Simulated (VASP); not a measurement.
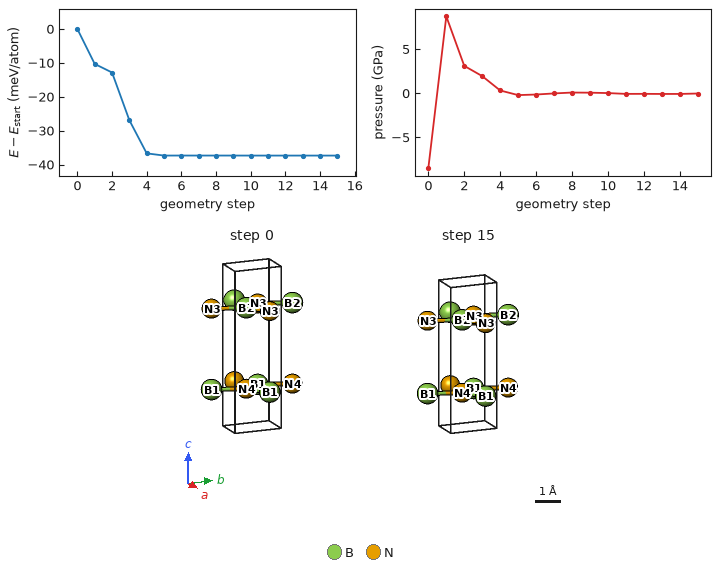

First and last geometry of a relaxation of crystalline BN (set up in P6_3/mmc), with the history of the run. The picture is a ball-and-stick view of the cell of the calculation, seen slightly off an axis.

The run lets cell and atoms move.

The calculation used VASP 6.6.1, Kohn-Sham DFT of a periodic cell, PBE with D3(BJ), VASP PAW PBE potentials, recommended.

The input:
```
ALGO = Normal
EDIFF = 1E-7
EDIFFG = -0.002
ENCUT = 350
GGA = PE
IBRION = 2
ISIF = 3
ISMEAR = 0
IVDW = 12
LASPH = True
LCHARG = False
LREAL = False
LWAVE = False
NELM = 80
NSW = 80
PREC = Accurate
SIGMA = 0.02
```

Command:
```bash
cat potpaw_PBE.64/B/POTCAR potpaw_PBE.64/N/POTCAR > POTCAR
mpirun -np 1 vasp_std > vasp.out
```

Did the run converge, and what did it change?

Answer. It converged. After 15 geometry steps the energy has fallen by 37.3 meV per atom. All forces vanish by symmetry, so only the cell relaxes. Pressure: −8.49 GPa at the start and −0.02 GPa at the end. The atoms keep their places relative to the cell (all moves are under 0.005 Å). The drawn cell changes as follows: a = b 2.498 → 2.489 Å (−0.4 %), c 6.636 → 5.974 Å (−10.0 %); the volume changes by −10.6 %. Some distances before and after: B1–N4 1.442 → 1.437 Å. The space group stays P6_3/mmc (No. 194). The volume changes by over a tenth within one run on a fixed set of plane waves, so the end point should be relaxed again from the new cell.

| step | E − E(0), meV/atom | pressure, GPa | volume, Å³/atom |
| --- | --- | --- | --- |
| 0 | 0.00 | -8.49 | 8.967 |
| 1 | -10.30 | 8.73 | 8.363 |
| 2 | -12.83 | 3.11 | 8.544 |
| 3 | -26.90 | 1.95 | 8.361 |
| 4 | -36.67 | 0.32 | 8.104 |
| 5 | -37.32 | -0.20 | 8.018 |
| 6 | -37.31 | -0.14 | 8.029 |
| 7 | -37.32 | -0.01 | 8.025 |
| 8 | -37.32 | 0.09 | 8.022 |
| 9 | -37.32 | 0.07 | 8.021 |
| 10 | -37.32 | 0.03 | 8.019 |
| 11 | -37.33 | -0.06 | 8.014 |
| 12 | -37.33 | -0.06 | 8.015 |
| 13 | -37.33 | -0.07 | 8.015 |
| 14 | -37.33 | -0.07 | 8.015 |
| 15 | -37.33 | -0.02 | 8.013 |

Cost: the PBE+D3(BJ) cell relaxation behind this (4 atoms in its input) needed 66 s of wall time on one MPI rank of Intel Xeon Platinum 8559C (Emerald Rapids). The host was shared, so the time is rough.

Refining the calculation:

A setting needs another look in the VASP run above. ENCUT = 350 eV lies below the default cutoff (ENMAX) of the N potential. An incomplete basis shows most in the stress, where it acts as a false pressure (Pulay stress), and so also in a relaxed cell. The usual choice for stresses is about 1.3 times the largest ENMAX.

The run was repeated with this line in the INCAR, all else as before:

```
ENCUT = 520
```

|  | first run | second run |
| --- | --- | --- |
| relaxed volume per atom (Å³) | 8.01 | 8.96 |
| relaxed length of the first cell vector (Å) | 2.489 | 2.507 |
| relaxed length of the third cell vector (Å) | 5.974 | 6.585 |
| gap on the k mesh (eV) | 4.20 | 4.27 |

With the change the relaxed volume per atom grows by 0.95 Å³ (12 %) and the gap rises by 0.07 eV. As far as this setting goes, the second run's values are the better ones. The other settings and the input cell are as before, and weren't tested. The table's cell vectors are those of the input file, which needn't be the axes named or drawn above.

Both runs used VASP 6.6.1, the later one in a build with local bug fixes that don't change this comparison. The second took 88 s on one core of an Intel Xeon 6975P-C, on a shared host.
